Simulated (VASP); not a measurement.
**Zn₄Te₃O: geometry relaxation (part 3 of 4)**

The same run, continued: Zn₄Te₃O (P1, 8 atoms in the cell); Kohn-Sham DFT of a periodic cell, PBE, VASP PAW PBE potentials, recommended, no spin polarisation (VASP 6.6.1); cutoff 520 eV, 4×4×4 k-mesh, Gaussian smearing of 0.15 eV. The structure was built on a prototype by a generator; it need not be a known phase.

Geometry of the input (Å; fractional positions):
```
5.8496  -0.0334  0.0051
-0.0334  5.8434  0.0129
0.0051  0.0129  5.6365
Zn 0.2092  0.7964  0.7788
Zn 0.7932  0.7802  0.2129
Zn 0.7935  0.2006  0.8006
Zn 0.2077  0.1964  0.2127
Te 0.5043  1.0000  0.5020
Te 0.9904  0.4983  0.5013
Te 0.4981  0.4980  0.0054
O  0.0010  0.0022  0.0015
```

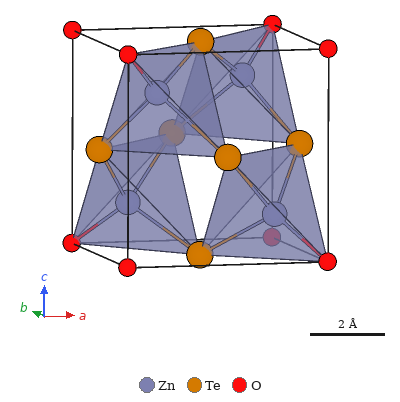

**Figure 1.** The input geometry (polyhedral view of the cell of the calculation, set on other vectors, seen slightly off an axis; polyhedra are completed across the faces of the cell). An atom can appear more than once, as a periodic image.

### Parts of OUTCAR, continued
```
 VOLUME and BASIS-vectors are now :
 -----------------------------------------------------------------------------
  energy-cutoff  :      520.00
  volume of cell :      198.10
      direct lattice vectors                 reciprocal lattice vectors
     5.878979323  0.009998459  0.037386722     0.170104847 -0.000296435 -0.001067652
     0.010030834  5.867357028 -0.030905224    -0.000295414  0.170439588  0.000872033
     0.035997600 -0.029323510  5.743497524    -0.001108870  0.000919049  0.174121580

 POSITION                                       TOTAL-FORCE (eV/Angst)
 -----------------------------------------------------------------------------------
      1.26929      4.61985      4.47613         0.094364     -0.124384      0.067388
      4.65935      4.59066      1.21657        -0.003842     -0.044538     -0.023192
      4.67140      1.19100      4.62177         0.003146      0.049210     -0.060616
      1.24028      1.18556      1.23403         0.065683      0.101712     -0.032613
      2.98824     -0.00794      2.89118        -0.085925      0.030248      0.053868
      5.88111      2.90199      2.91333        -0.011779      0.005175     -0.006363
      2.92295      2.92506      0.01161        -0.042011      0.048906     -0.002844
      0.01669      5.85153     -0.02045        -0.019636     -0.066330      0.004371
 -----------------------------------------------------------------------------------
    total drift:                               -0.009491     -0.007116     -0.029931

  FREE ENERGIE OF THE ION-ELECTRON SYSTEM (eV)
  ---------------------------------------------------
  free  energy   TOTEN  =       -22.9570129706 eV

  energy  without entropy=      -22.9467425443  energy(sigma->0) =      -22.95187776

[... ionic steps 4 to 22 ...]

--------------------------------------- Ionic step       23  -------------------------------------------

 number of electron      71.9999915 magnetization

------------------------ aborting loop because EDIFF is reached ----------------------------------------

  FORCE on cell =-STRESS in cart. coord.  units (eV):
  Direction    XX          YY          ZZ          XY          YZ          ZX
  --------------------------------------------------------------------------------------
  -------------------------------------------------------------------------------------
  Total       -0.3464338     -0.3709273     -0.4063571      0.0259621     -0.0205564      0.0302903
  in kB       -2.8294621     -3.0295101     -3.3188794      0.2120429     -0.1678922      0.2473925
  external PRESSURE =      -3.0592839 kB  Pullay stress =       0.0000000 kB

 VOLUME and BASIS-vectors are now :
 -----------------------------------------------------------------------------
  energy-cutoff  :      520.00
  volume of cell :      196.17
      direct lattice vectors                 reciprocal lattice vectors
     5.806521147 -0.003580366  0.004261855     0.172220286  0.000105198 -0.000084136
    -0.003551377  5.810316119 -0.004601567     0.000106056  0.172107813  0.000091648
     0.002842479 -0.003098004  5.814491471    -0.000126149  0.000136128  0.171984220

 POSITION                                       TOTAL-FORCE (eV/Angst)
 -----------------------------------------------------------------------------------
      1.22578      4.56669      4.57934        -0.000791     -0.007687      0.016308
      4.58021      4.55682      1.23205        -0.010663      0.003306      0.002956
      4.58761      1.19493      4.62453        -0.004489      0.004706     -0.018191
      1.21893      1.20025      1.23954        -0.000478      0.007115     -0.002072
      2.90910      5.79937      2.91281        -0.007389     -0.019118      0.011134
      5.79317      2.87649      2.92292         0.002660     -0.001447     -0.007868
      2.88905      2.88577      0.00770         0.021766      0.004967      0.000785
     -0.00167      5.78591      0.00680        -0.000616      0.008159     -0.003052
 -----------------------------------------------------------------------------------
    total drift:                               -0.009732      0.014487     -0.013939

  FREE ENERGIE OF THE ION-ELECTRON SYSTEM (eV)
  ---------------------------------------------------
  free  energy   TOTEN  =       -22.9827212624 eV

  energy  without entropy=      -22.9713526996  energy(sigma->0) =      -22.97703698

--------------------------------------- Ionic step       24  -------------------------------------------

 number of electron      71.9999921 magnetization

------------------------ aborting loop because EDIFF is reached ----------------------------------------

  FORCE on cell =-STRESS in cart. coord.  units (eV):
  Direction    XX          YY          ZZ          XY          YZ          ZX
  --------------------------------------------------------------------------------------
  -------------------------------------------------------------------------------------
  Total       -0.2384097     -0.2555574     -0.3244036      0.0083381      0.0131967      0.0147368
  in kB       -1.9559384     -2.0966197     -2.6614411      0.0684066      0.1082671      0.1209024
  external PRESSURE =      -2.2379998 kB  Pullay stress =       0.0000000 kB

 VOLUME and BASIS-vectors are now :
 -----------------------------------------------------------------------------
  energy-cutoff  :      520.00
  volume of cell :      195.29
      direct lattice vectors                 reciprocal lattice vectors
     5.796492667 -0.003435390  0.004464487     0.172518247  0.000101172 -0.000090337
    -0.003405056  5.800717985 -0.006227507     0.000102063  0.172392663  0.000140188
     0.003044099 -0.004724868  5.808086411    -0.000132500  0.000184764  0.172173967

 POSITION                                       TOTAL-FORCE (eV/Angst)
 -----------------------------------------------------------------------------------
      1.22430      4.55945      4.57199        -0.003588     -0.016007      0.017803
      4.57254      4.54877      1.23028        -0.006678      0.004576     -0.003800
      4.58035      1.19226      4.62097        -0.004074     -0.003366     -0.023931
      1.21549      1.19790      1.23747         0.009713      0.004580      0.001674
      2.90591      5.78814      2.90741        -0.016166     -0.008725      0.007417
      5.78195      2.87037      2.91818         0.006347      0.000199      0.001924
      2.88452      2.88101      0.00691         0.013794      0.012716      0.004640
     -0.00163      5.77629      0.00589         0.000652      0.006027     -0.005727
 -----------------------------------------------------------------------------------
    total drift:                               -0.014752      0.008186     -0.019799

  FREE ENERGIE OF THE ION-ELECTRON SYSTEM (eV)
  ---------------------------------------------------
  free  energy   TOTEN  =       -22.9842683314 eV

  energy  without entropy=      -22.9729093759  energy(sigma->0) =      -22.97858885

--------------------------------------- Ionic step       25  -------------------------------------------

 number of electron      71.9999923 magnetization

 Free energy of the ion-electron system (eV)
  ---------------------------------------------------
  ext. energy  EPLUGINS =         0.00000000
  ---------------------------------------------------
  free energy    TOTEN  =       -22.98447700 eV

  energy without entropy =      -22.97312289  energy(sigma->0) =      -22.97879995

 E-fermi :   3.2584     XC(G=0):  -9.2527

 val. band max:        3.1706650631   @ k =   0.5000   0.5000   0.5000
 cond. band min:       3.5787327902   @ k =   0.5000   0.5000   0.2500
 fundamental gap:      0.4080677271
 Fermi energy:         3.2583963619

 k-point     1 :       0.0000    0.0000    0.0000
  band No.  band energies     occupation
      1     -15.1111      2.00000
      2      -8.4436      2.00000
      3      -7.2426      2.00000
      4      -7.2374      2.00000
      5      -3.9335      2.00000
      6      -3.9289      2.00000
      7      -3.9270      2.00000
      8      -3.7255      2.00000
      9      -3.7233      2.00000
     10      -3.7202      2.00000
     11      -3.6126      2.00000
     12      -3.6107      2.00000
     13      -3.6082      2.00000
     14      -3.5259      2.00000
     15      -3.5254      2.00000
     16      -3.5027      2.00000
     17      -3.5006      2.00000
     18      -3.5002      2.00000
     19      -3.4595      2.00000
     20      -3.4578      2.00000
     21      -3.4558      2.00000
     22      -3.3012      2.00000
     23      -3.2996      2.00000
     24      -3.2939      2.00000
     25      -1.8782      2.00000
     26      -1.8702      2.00000
     27      -1.8649      2.00000
     28      -0.0549      2.00000
     29      -0.0379      2.00000
     30      -0.0333      2.00000
     31       1.2141      2.00000
     32       1.2204      2.00000
     33       1.2222      2.00000
     34       2.8657      1.99979
     35       3.1214      1.80343
     36       3.1362      1.75074
     37       3.1390      1.73961
     38       5.2945      0.00000
     39       5.3007      0.00000
     40       5.8091      0.00000
     41       5.8294      0.00000
     42       5.8613      0.00000
     43       6.9356      0.00000

 k-point     2 :       0.2500   -0.0000    0.0000
  band No.  band energies     occupation
      1     -15.1100      2.00000
      2      -8.3165      2.00000
      3      -7.4283      2.00000
      4      -7.2376      2.00000
      5      -3.9303      2.00000
      6      -3.9085      2.00000
      7      -3.9046      2.00000
      8      -3.7333      2.00000
      9      -3.7174      2.00000
     10      -3.7149      2.00000
     11      -3.6540      2.00000
     12      -3.6171      2.00000
     13      -3.6152      2.00000
     14      -3.5661      2.00000
     15      -3.5118      2.00000
     16      -3.5100      2.00000
     17      -3.5079      2.00000
     18      -3.4939      2.00000
     19      -3.4698      2.00000
     20      -3.4664      2.00000
     21      -3.4623      2.00000
     22      -3.4110      2.00000
     23      -3.2718      2.00000
     24      -3.2092      2.00000
     25      -1.7983      2.00000
     26      -1.7912      2.00000
     27      -1.3843      2.00000
     28      -0.2083      2.00000
     29      -0.1143      2.00000
     30      -0.0987      2.00000
     31       0.8100      2.00000
     32       1.1278      2.00000
     33       1.1304      2.00000
     34       1.8647      2.00000
     35       2.7825      1.99999
     36       2.7974      1.99999
     37       4.1109      0.00000
     38       5.6204      0.00000
     39       5.9977      0.00000
     40       6.3896      0.00000
     41       6.4202      0.00000
     42       6.4357      0.00000
     43       7.4004      0.00000

 k-point     3 :       0.5000   -0.0000    0.0000
  band No.  band energies     occupation
      1     -15.1089      2.00000
      2      -8.0944      2.00000
      3      -7.7122      2.00000
      4      -7.2333      2.00000
      5      -3.9314      2.00000
      6      -3.8829      2.00000
      7      -3.8790      2.00000
      8      -3.7491      2.00000
      9      -3.7101      2.00000
     10      -3.7091      2.00000
     11      -3.6838      2.00000
     12      -3.6276      2.00000
     13      -3.6273      2.00000
     14      -3.6085      2.00000
     15      -3.5128      2.00000
     16      -3.5120      2.00000
     17      -3.4997      2.00000
     18      -3.4954      2.00000
     19      -3.4808      2.00000
     20      -3.4739      2.00000
     21      -3.4690      2.00000
     22      -3.4591      2.00000
     23      -3.2476      2.00000
     24      -3.1256      2.00000
     25      -1.6996      2.00000
     26      -1.6917      2.00000
     27      -0.7796      2.00000
     28      -0.4180      2.00000
     29      -0.2451      2.00000
     30      -0.2343      2.00000
     31       0.4751      2.00000
     32       1.1381      2.00000
     33       1.1421      2.00000
     34       1.1560      2.00000
     35       2.4612      2.00000
     36       2.4800      2.00000
     37       5.1511      0.00000
     38       5.6945      0.00000
     39       6.3260      0.00000
     40       6.6471      0.00000
     41       6.8096      0.00000
     42       6.8233      0.00000
     43       8.4015      0.00000

 k-point     4 :      -0.0000    0.2500    0.0000
  band No.  band energies     occupation
      1     -15.1100      2.00000
      2      -8.3167      2.00000
      3      -7.4300      2.00000
      4      -7.2360      2.00000
      5      -3.9310      2.00000
      6      -3.9086      2.00000
      7      -3.9040      2.00000
      8      -3.7332      2.00000
      9      -3.7170      2.00000
     10      -3.7152      2.00000
     11      -3.6541      2.00000
     12      -3.6165      2.00000
     13      -3.6159      2.00000
     14      -3.5662      2.00000
     15      -3.5123      2.00000
     16      -3.5098      2.00000
     17      -3.5072      2.00000
     18      -3.4942      2.00000
     19      -3.4702      2.00000
     20      -3.4648      2.00000
     21      -3.4636      2.00000
     22      -3.4114      2.00000
     23      -3.2715      2.00000
     24      -3.2090      2.00000
     25      -1.7982      2.00000
     26      -1.7880      2.00000
     27      -1.3876      2.00000
     28      -0.2100      2.00000
     29      -0.1125      2.00000
     30      -0.0994      2.00000
     31       0.8111      2.00000
     32       1.1238      2.00000
     33       1.1362      2.00000
     34       1.8629      2.00000
     35       2.7874      1.99999
     36       2.7971      1.99999
     37       4.1098      0.00000
     38       5.6219      0.00000
     39       6.0026      0.00000
     40       6.3813      0.00000
     41       6.4136      0.00000
     42       6.4405      0.00000
     43       7.4016      0.00000

 k-point     5 :       0.2500    0.2500    0.0000
  band No.  band energies     occupation
      1     -15.1090      2.00000
      2      -8.1954      2.00000
      3      -7.4765      2.00000
      4      -7.3402      2.00000
      5      -3.9129      2.00000
      6      -3.9022      2.00000
      7      -3.8872      2.00000
      8      -3.7220      2.00000
      9      -3.7155      2.00000
     10      -3.7148      2.00000
     11      -3.6628      2.00000
     12      -3.6420      2.00000
     13      -3.6102      2.00000
     14      -3.5613      2.00000
     15      -3.5343      2.00000
     16      -3.5168      2.00000
     17      -3.4947      2.00000
     18      -3.4933      2.00000
     19      -3.4785      2.00000
     20      -3.4738      2.00000
     21      -3.4644      2.00000
     22      -3.3853      2.00000
     23      -3.3393      2.00000
     24      -3.2233      2.00000
     25      -1.7654      2.00000
     26      -1.4938      2.00000
     27      -1.4689      2.00000
     28      -0.6414      2.00000
     29      -0.0355      2.00000
     30       0.2558      2.00000
     31       0.4879      2.00000
     32       1.0750      2.00000
     33       1.2605      2.00000
     34       1.4786      2.00000
     35       2.3368      2.00000
     36       3.0230      1.97356
     37       4.5577      0.00000
     38       5.8553      0.00000
     39       6.0210      0.00000
     40       6.3731      0.00000
     41       6.8266      0.00000
     42       6.9612      0.00000
     43       7.5795      0.00000

 [... the levels of 18 k-points are left out ...]

 k-point    24 :       0.2500   -0.2500    0.2500
  band No.  band energies     occupation
      1     -15.1082      2.00000
      2      -8.0880      2.00000
      3      -7.4640      2.00000
      4      -7.4589      2.00000
      5      -3.8989      2.00000
      6      -3.8842      2.00000
      7      -3.8828      2.00000
      8      -3.7201      2.00000
      9      -3.7191      2.00000
     10      -3.7030      2.00000
     11      -3.6534      2.00000
     12      -3.6271      2.00000
     13      -3.6253      2.00000
     14      -3.5539      2.00000
     15      -3.5520      2.00000
     16      -3.5099      2.00000
     17      -3.5013      2.00000
     18      -3.5000      2.00000
     19      -3.4758      2.00000
     20      -3.4736      2.00000
     21      -3.4514      2.00000
     22      -3.3378      2.00000
     23      -3.3363      2.00000
     24      -3.3042      2.00000
     25      -1.7699      2.00000
     26      -1.7611      2.00000
     27      -1.5931      2.00000
     28      -0.7773      2.00000
     29       0.3068      2.00000
     30       0.3116      2.00000
     31       0.4293      2.00000
     32       0.9670      2.00000
     33       0.9845      2.00000
     34       1.8200      2.00000
     35       2.9171      1.99871
     36       2.9274      1.99820
     37       4.3236      0.00000
     38       5.5212      0.00000
     39       6.2469      0.00000
     40       6.2626      0.00000
     41       7.3047      0.00000
     42       7.5993      0.00000
     43       7.6260      0.00000

 [... further k-points ...]

------------------------ aborting loop because EDIFF is reached ----------------------------------------

  FORCE on cell =-STRESS in cart. coord.  units (eV):
  Direction    XX          YY          ZZ          XY          YZ          ZX
  --------------------------------------------------------------------------------------
  -------------------------------------------------------------------------------------
  Total       -0.0393732     -0.0457677     -0.1165921      0.0091145      0.0138469      0.0097695
  in kB       -0.3235528     -0.3761005     -0.9581066      0.0748989      0.1137885      0.0802819
  external PRESSURE =      -0.5525866 kB  Pullay stress =       0.0000000 kB

 VOLUME and BASIS-vectors are now :
 -----------------------------------------------------------------------------
  energy-cutoff  :      520.00
  volume of cell :      194.97
      direct lattice vectors                 reciprocal lattice vectors
     5.792821790 -0.003382323  0.004538659     0.172627571  0.000099691 -0.000092616
    -0.003351495  5.797204635 -0.006822675     0.000100594  0.172497174  0.000158022
     0.003117901 -0.005320373  5.805741870    -0.000134834  0.000202634  0.172243534

 POSITION                                       TOTAL-FORCE (eV/Angst)
 -----------------------------------------------------------------------------------
      1.22376      4.55680      4.56930        -0.005983     -0.020491      0.020889
      4.56973      4.54582      1.22964        -0.004597      0.005744     -0.006584
      4.57769      1.19128      4.61966        -0.006055     -0.007008     -0.027184
      1.21424      1.19704      1.23671         0.015534      0.002351      0.003956
      2.90474      5.78402      2.90544        -0.019123     -0.007836      0.009741
      5.77784      2.86814      2.91644         0.009973      0.006229      0.003548
      2.88287      2.87926      0.00662         0.007824      0.016071      0.002586
     -0.00161      5.77277      0.00556         0.002426      0.004940     -0.006952
 -----------------------------------------------------------------------------------
    total drift:                               -0.012535      0.008231     -0.031545

  FREE ENERGIE OF THE ION-ELECTRON SYSTEM (eV)
  ---------------------------------------------------
  free  energy   TOTEN  =       -22.9844770049 eV

  energy  without entropy=      -22.9731228872  energy(sigma->0) =      -22.97879995

 reached required accuracy - stopping structural energy minimisation
```

### CONTCAR
```
Zn4Te3O
   1.00000000000000
     5.7928217900736545   -0.0033823226140698    0.0045386594374592
    -0.0033514954725421    5.7972046353135092   -0.0068226750605275
     0.0031179012913046   -0.0053203730219593    5.8057418698197933
  Zn              Te              O
     4     3     1
Direct
     0.2112854521878618    0.7868799489240258    0.7877907222977893
     0.7892001375489142    0.7847947090587033    0.2121019305794574
     0.7899267502221407    0.2066831292184848    0.7953315029039403
     0.2096156504428977    0.2068040616305802    0.2130945306944216
     0.5017451480483119    0.9984790702588012    0.5012229032884966
     0.9974303932708333    0.4957874676723258    0.5021401319562755
     0.4979486467577899    0.4969555602984748    0.0013348250841801
     0.0002965615212532    0.9957879929385999    0.0021281431954385

  0.00000000E+00  0.00000000E+00  0.00000000E+00
  0.00000000E+00  0.00000000E+00  0.00000000E+00
  0.00000000E+00  0.00000000E+00  0.00000000E+00
  0.00000000E+00  0.00000000E+00  0.00000000E+00
  0.00000000E+00  0.00000000E+00  0.00000000E+00
  0.00000000E+00  0.00000000E+00  0.00000000E+00
  0.00000000E+00  0.00000000E+00  0.00000000E+00
  0.00000000E+00  0.00000000E+00  0.00000000E+00
```

(Continued in part 4 of 4.)

Cost: the PBE cell relaxation behind this (8 atoms in its input) took 18 min of wall time on 2 MPI ranks of Intel Xeon Platinum 8488C (Sapphire Rapids). Command: `mpirun -np 2 vasp_std > vasp.out`. The host was shared with other jobs.

Follow-up:

There is a warning in the output of the VASP run above:

```
You have a (more or less) 'small supercell' and for smaller cells
it is recommended to use the reciprocal-space projection scheme!
The real-space optimization is not efficient for small cells and it
is also less accurate ...
Therefore, set LREAL=.FALSE. in the INCAR file.
```

LREAL = Auto evaluates the projectors on a real-space grid. That approximation is meant to save time in large cells, and LREAL = .FALSE. avoids its error.

The run was repeated with this line in the INCAR, all else as before:

```
LREAL = .FALSE.
```

The warning no longer appears.

|  | first run | second run |
| --- | --- | --- |
| energy per atom, σ → 0 (eV) | -2.8723 | -2.8719 |
| relaxed volume per atom (Å³) | 24.37 | 24.31 |

Here the values hardly move, which could only be known by checking.

Both runs used VASP 6.6.1, the later one in a build with local bug fixes. The second took 11 min on one core of an Intel Xeon 6975P-C, on a shared host.
